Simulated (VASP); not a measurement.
# Geometry relaxation, with input and output: Mo (part 1 of 2)

- system: Mo (1 atom in the cell)
- method: Kohn-Sham DFT of a periodic cell, PBE, VASP PAW PBE potentials, recommended, no spin polarisation (VASP 6.6.1)

The structure was built on a prototype by a generator; it need not be a known phase.

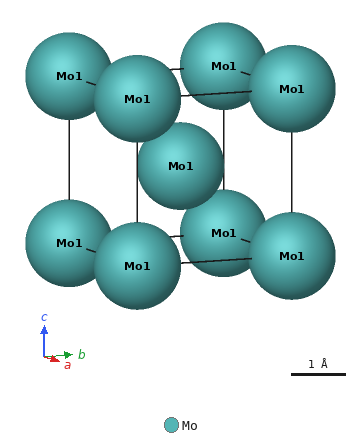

Fig. 1: The starting structure (spheres-only view of the cell 2 times as large as that of the calculation, set on its symmetry axes, seen slightly off an axis; atoms are numbered from 1 in the order of the input).

INCAR:
```
ALGO = Normal ; EDIFF = 1E-6
EDIFFG = -0.005 ; ENCUT = 230
GGA = PE ; IBRION = 2
ISIF = 3 ; ISMEAR = 1
LASPH = T ; LCHARG = F
LREAL = F ; LWAVE = F
NELM = 120 ; NSW = 40
PREC = Accurate ; SIGMA = 0.1
```

KPOINTS:
```
k-points
0
Gamma
  18 18 18
```

POSCAR:
```
Mo
1.0
   -1.5650000000      1.5650000000      1.5650000000
    1.5650000000     -1.5650000000      1.5650000000
    1.5650000000      1.5650000000     -1.5650000000
Mo
1
Direct
    0.0000000000      0.0000000000      0.0000000000
```

Run on 1 thread of Intel Xeon (Granite Rapids), 176 GiB of memory available, shared host.

Run as:
```bash
cat potpaw_PBE.64/Mo_sv/POTCAR > POTCAR
mpirun -np 1 vasp_std > vasp.out
```

OSZICAR:
```
N       E                     dE             d eps       ncg     rms          rms(c)
DAV:   1     0.343945298078E+02    0.34395E+02   -0.54643E+03  4776   0.724E+02
DAV:   2    -0.111141355143E+02   -0.45509E+02   -0.43827E+02  4677   0.211E+02
DAV:   3    -0.115254675375E+02   -0.41133E+00   -0.40981E+00  4934   0.186E+01
DAV:   4    -0.115259954760E+02   -0.52794E-03   -0.52792E-03  4754   0.773E-01
DAV:   5    -0.115259968767E+02   -0.14007E-05   -0.14007E-05  4963   0.379E-02    0.154E+01
DAV:   6    -0.109560646653E+02    0.56993E+00   -0.97189E-01  4629   0.118E+01    0.447E+00
DAV:   7    -0.108723382846E+02    0.83726E-01   -0.22153E-01  4964   0.531E+00    0.872E-01
DAV:   8    -0.108688359533E+02    0.35023E-02   -0.25905E-03  4491   0.670E-01    0.180E-01
DAV:   9    -0.108689010792E+02   -0.65126E-04   -0.58467E-05  4953   0.984E-02    0.668E-02
DAV:  10    -0.108689075441E+02   -0.64649E-05   -0.43104E-06  4638   0.254E-02    0.657E-03
DAV:  11    -0.108689070603E+02    0.48372E-06   -0.27749E-07  2603   0.610E-03
   1 F= -.10868907E+02 E0= -.10869070E+02  d E =-.108689E+02
       N       E                     dE             d eps       ncg     rms          rms(c)
DAV:   1    -0.137592338651E+02   -0.28903E+01   -0.84492E+01  4494   0.128E+02    0.285E+01
DAV:   2    -0.109085636399E+02    0.28507E+01   -0.53038E+00  4323   0.308E+01    0.402E+00
DAV:   3    -0.105543138344E+02    0.35425E+00   -0.11398E+00  4567   0.138E+01    0.524E+00
DAV:   4    -0.105722973615E+02   -0.17984E-01   -0.19234E-02  4570   0.158E+00    0.976E-01
DAV:   5    -0.105734560755E+02   -0.11587E-02   -0.48062E-03  4675   0.857E-01    0.145E-01
DAV:   6    -0.105734061103E+02    0.49965E-04   -0.47491E-05  4650   0.826E-02    0.190E-02
DAV:   7    -0.105734018565E+02    0.42538E-05   -0.39760E-06  4738   0.245E-02    0.302E-03
DAV:   8    -0.105734025791E+02   -0.72263E-06   -0.27789E-08  2309   0.171E-03
   2 F= -.10573403E+02 E0= -.10573544E+02  d E =0.295504E+00
       N       E                     dE             d eps       ncg     rms          rms(c)
DAV:   1    -0.132924387990E+02   -0.27190E+01   -0.64806E+01  4470   0.116E+02    0.139E+01
DAV:   2    -0.110104017631E+02    0.22820E+01   -0.51210E+00  4344   0.269E+01    0.437E+00
DAV:   3    -0.108614460711E+02    0.14896E+00   -0.67411E-01  4652   0.100E+01    0.129E+00
DAV:   4    -0.108729582539E+02   -0.11512E-01   -0.38042E-03  4565   0.573E-01    0.833E-01
DAV:   5    -0.108800134429E+02   -0.70552E-02   -0.35367E-03  4540   0.525E-01    0.448E-02
DAV:   6    -0.108800238393E+02   -0.10396E-04   -0.38105E-05  4800   0.616E-02    0.160E-02
DAV:   7    -0.108800236570E+02    0.18223E-06   -0.32910E-06  4605   0.209E-02
   3 F= -.10880024E+02 E0= -.10880234E+02  d E =-.111166E-01
       N       E                     dE             d eps       ncg     rms          rms(c)
DAV:   1    -0.108803189755E+02   -0.29514E-03   -0.68331E-03  4506   0.116E+00    0.185E-01
DAV:   2    -0.108800684219E+02    0.25055E-03   -0.48499E-04  4479   0.273E-01    0.319E-02
DAV:   3    -0.108800504848E+02    0.17937E-04   -0.81429E-05  4661   0.111E-01    0.293E-02
DAV:   4    -0.108800583736E+02   -0.78888E-05   -0.11720E-06  3535   0.110E-02    0.128E-03
DAV:   5    -0.108800583754E+02   -0.17912E-08   -0.73960E-08  2172   0.309E-03
   4 F= -.10880058E+02 E0= -.10880272E+02  d E =-.111513E-01
```

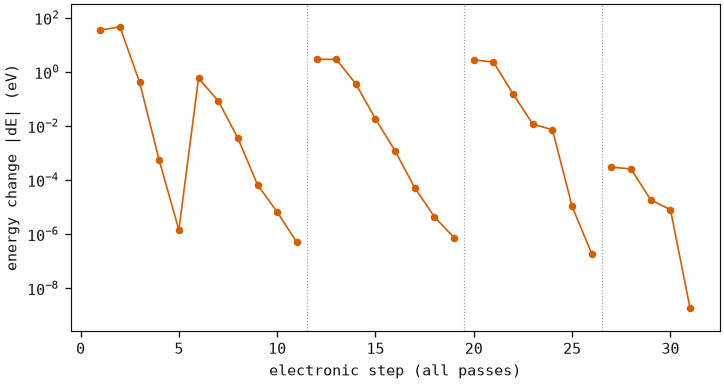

Fig. 2: Convergence of the self-consistent field: energy change |dE| against the electronic step. Each stretch between dotted lines is the SCF of one geometry step of a relaxation. The 4 ionic steps take 5 to 11 electronic steps each. The density is held fixed in the first few steps, and dE rises again when its update begins.

Parts of OUTCAR:
```
EDIFF = 1E-6
   EDIFFG = -0.005
   ENCUT = 230
   GGA = PE
   IBRION = 2
   ISIF = 3
   ISMEAR = 1
   LASPH = T
   LREAL = F
   NELM = 120
   NSW = 40
   PREC = Accurate

 ion  position               nearest neighbor table
   1  0.000  0.000  0.000-

  LATTYP: Found a body centered cubic cell.
 ALAT       =     3.1300000000

  Lattice vectors:

 A1 = (  -1.5650000000,   1.5650000000,   1.5650000000)
 A2 = (   1.5650000000,  -1.5650000000,   1.5650000000)
 A3 = (   1.5650000000,   1.5650000000,  -1.5650000000)

Analysis of symmetry for initial positions (statically):
=====================================================================
 Subroutine PRICEL returns:
 Original cell was already a primitive cell.

 Routine SETGRP: Setting up the symmetry group for a
 body centered cubic supercell.

 Subroutine GETGRP returns: Found 48 space group operations
 (whereof 48 operations were pure point group operations)
 out of a pool of 48 trial point group operations.

The static configuration has the point symmetry O_h .

Analysis of symmetry for dynamics (positions and initial velocities):
=====================================================================
 Subroutine PRICEL returns:
 Original cell was already a primitive cell.

 Routine SETGRP: Setting up the symmetry group for a
 body centered cubic supercell.

 Subroutine GETGRP returns: Found 48 space group operations
 (whereof 48 operations were pure point group operations)
 out of a pool of 48 trial point group operations.

The dynamic configuration has the point symmetry O_h .

 Subroutine INISYM returns: Found 48 space group operations
 (whereof 48 operations are pure point group operations),
 and found     1 'primitive' translations

----------------------------------------------------------------------------------------

                                     Primitive cell

  volume of cell :      15.3321

  direct lattice vectors                    reciprocal lattice vectors
    -1.565000000  1.565000000  1.565000000     0.000000000  0.319488818  0.319488818
     1.565000000 -1.565000000  1.565000000     0.319488818  0.000000000  0.319488818
     1.565000000  1.565000000 -1.565000000     0.319488818  0.319488818  0.000000000

  length of vectors
     2.710659514  2.710659514  2.710659514     0.451825419  0.451825419  0.451825419

  position of ions in fractional coordinates (direct lattice)
     0.000000000  0.000000000  0.000000000

  ion indices of the primitive-cell ions
   primitive index   ion index
                 1           1

----------------------------------------------------------------------------------------

 KPOINTS: k-points

Automatic generation of k-mesh.
 Grid dimensions read from file:
 generate k-points for:   18   18   18

 Generating k-lattice:

  Cartesian coordinates                     Fractional coordinates (reciprocal lattice)
     0.000000000  0.017749379  0.017749379     0.055555556  0.000000000  0.000000000
     0.017749379  0.000000000  0.017749379     0.000000000  0.055555556  0.000000000
     0.017749379  0.017749379  0.000000000     0.000000000  0.000000000  0.055555556

  Length of vectors
     0.025101412  0.025101412  0.025101412

  Shift w.r.t. Gamma in fractional coordinates (k-lattice)
     0.000000000  0.000000000  0.000000000

 Subroutine IBZKPT returns following result:
 ===========================================

 Found    195 irreducible k-points:

 Following reciprocal coordinates:
            Coordinates               Weight
  0.000000  0.000000  0.000000      1.000000
  0.055556  0.000000  0.000000     12.000000
  0.111111  0.000000  0.000000     12.000000
  0.166667  0.000000  0.000000     12.000000
  0.222222  0.000000  0.000000     12.000000
  0.277778  0.000000  0.000000     12.000000
  0.333333  0.000000  0.000000     12.000000
  0.388889  0.000000  0.000000     12.000000
  0.444444  0.000000  0.000000     12.000000
  0.500000  0.000000  0.000000      6.000000
  0.055556  0.055556  0.000000     24.000000
  0.111111  0.055556 -0.000000     48.000000
  0.166667  0.055556 -0.000000     48.000000
  0.222222  0.055556 -0.000000     48.000000
  0.277778  0.055556  0.000000     48.000000
  0.333333  0.055556  0.000000     48.000000
  0.388889  0.055556 -0.000000     48.000000
  0.444444  0.055556  0.000000     48.000000
  0.111111  0.111111  0.000000     24.000000
  0.166667  0.111111  0.000000     48.000000
  0.222222  0.111111  0.000000     48.000000
  0.277778  0.111111  0.000000     48.000000
  0.333333  0.111111 -0.000000     48.000000
  0.388889  0.111111  0.000000     48.000000
 [... further k-points ...]
   k-points           NKPTS =    195   k-points in BZ     NKDIM =    195   number of bands    NBANDS=     11
   number of dos      NEDOS =    301   number of ions     NIONS =      1
   total plane-waves  NPLWV =   2744
   dimension x,y,z NGX =    14 NGY =   14 NGZ =   14
   dimension x,y,z NGXF=    28 NGYF=   28 NGZF=   28
   ions per type =               1
   NGX,Y,Z   is equivalent  to a cutoff of   8.59,  8.59,  8.59 a.u.
   NGXF,Y,Z  is equivalent  to a cutoff of  17.17, 17.17, 17.17 a.u.
 SYSTEM =  unknown system
   PREC   = accura    normal or accurate (medium, high low for compatibility)
   ISTART =      0    job   : 0-new  1-cont  2-samecut
   ICHARG =      2    charge: 1-file 2-atom 10-const
   ISPIN  =      1    spin polarized calculation?
   LNONCOLLINEAR =      F non collinear calculations
   LSORBIT =      F    spin-orbit coupling
   LASPH  =      T    aspherical Exc in radial PAW
   ENCUT  =  230.0 eV  16.90 Ry    4.11 a.u.   3.35  3.35  3.35*2*pi/ulx,y,z
   NELM   =    120;   NELMIN=  2; NELMDL= -5     # of ELM steps
   EDIFF  = 0.1E-05   stopping-criterion for ELM
   LREAL  =      F    real-space projection
   EDIFFG = -.5E-02   stopping-criterion for IOM
   NSW    =     40    number of steps for IOM
   IBRION =      2    ionic relax: 0-MD 1-quasi-New 2-CG
   NFREE  =      1    steps in history (QN), initial steepest desc. (CG)
   ISIF   =      3    stress and relaxation
   ISYM   =      2    0-nonsym 1-usesym 2-fastsym
   POTIM  = 0.5000    time-step for ionic-motion
   TEBEG  =    0.0;   TEEND  =   0.0 temperature during run
   PSTRESS=    0.0 pullay stress
   NELECT =      14.0000    total number of electrons
   NUPDOWN=      -1.0000    fix difference up-down
   EMIN   =  10.00;   EMAX   =-10.00  energy-range for DOS
   EFERMI =   0.00;   METHOD = LEGACY
   ISMEAR =     1;   SIGMA  =   0.10  broadening in eV -4-tet -1-fermi 0-gaus
   EFERMI_NEDOS =   21; number of points for ismear=-14 and -15
   IALGO  =     38    algorithm
   IMIX   =      4    mixing-type and parameters
     AMIX     =   0.40;   BMIX     =  1.00
     AMIX_MAG =   1.60;   BMIX_MAG =  1.00
  volume/ion in A,a.u.               =      15.33       103.47
  Fermi-wavevector in a.u.,A,eV,Ry     =   1.588241  3.001341 34.320841  2.522511
  Thomas-Fermi vector in A             =   2.687275
   LORBIT       =      0    0 simple, 1 ext, 2 COOP (PROOUT), +10 PAW based schemes
   GGA     = PE    functional components
   LHFCALC =     F    Hartree Fock is set to
   AEXX    =    0.0000 exact exchange contribution
   IVDW    =     0    specifies the selected vdW correction
   LEPSILON=     F    determine dielectric tensor
   LRPA    =     F    only Hartree local field effects (RPA)
 conjugate gradient relaxation of ions
 non-spin polarized calculation
 Methfessel and Paxton  Order N= 1 SIGMA  =   0.10
  energy-cutoff  :      230.00
  volume of cell :       15.33
 maximum number of plane-waves:       135
 NGX is ok and might be reduce to    14
   NGX =  7   NGY =  7   NGZ =  7

--------------------------------------- Ionic step        1  -------------------------------------------

 number of electron      13.9999975 magnetization

 Free energy of the ion-electron system (eV)
  ---------------------------------------------------
  ext. energy  EPLUGINS =         0.00000000
  ---------------------------------------------------
  free energy    TOTEN  =       -10.86890706 eV

  energy without entropy =      -10.86939543  energy(sigma->0) =      -10.86906985

------------------------ aborting loop because EDIFF is reached ----------------------------------------
```

(Continued in part 2 of 2.)

The PBE cell relaxation behind this needed 7.7 s (wall time) on one MPI rank of Intel Xeon 6975P-C (Granite Rapids). The machine was shared with other jobs, which can slow a run.

Refining the calculation:

There is a fault in the input of the VASP run above. ENCUT = 230 eV lies below the default cutoff (ENMAX) of the Mo_sv potential. An incomplete basis shows most in the stress, where it acts as a false pressure (Pulay stress), and so also in a relaxed cell. The usual choice for stresses is about 1.3 times the largest ENMAX.

The run was repeated with this line in the INCAR, all else as before:

```
ENCUT = 320
```

|  | first run | second run |
| --- | --- | --- |
| relaxed volume per atom (Å³) | 14.98 | 15.76 |
| relaxed length of the first cell vector (Å) | 2.690 | 2.736 |

With the change the relaxed volume per atom grows by 0.78 Å³ (5.2 %). As far as this setting goes, the second run's values are the better ones. The other settings and the input cell are as before, and weren't tested.

Both runs used VASP 6.6.1, the later one in a build with local bug fixes that don't change this comparison. The second took 9.8 s on one core of an Intel Xeon 6975P-C, on a shared host.
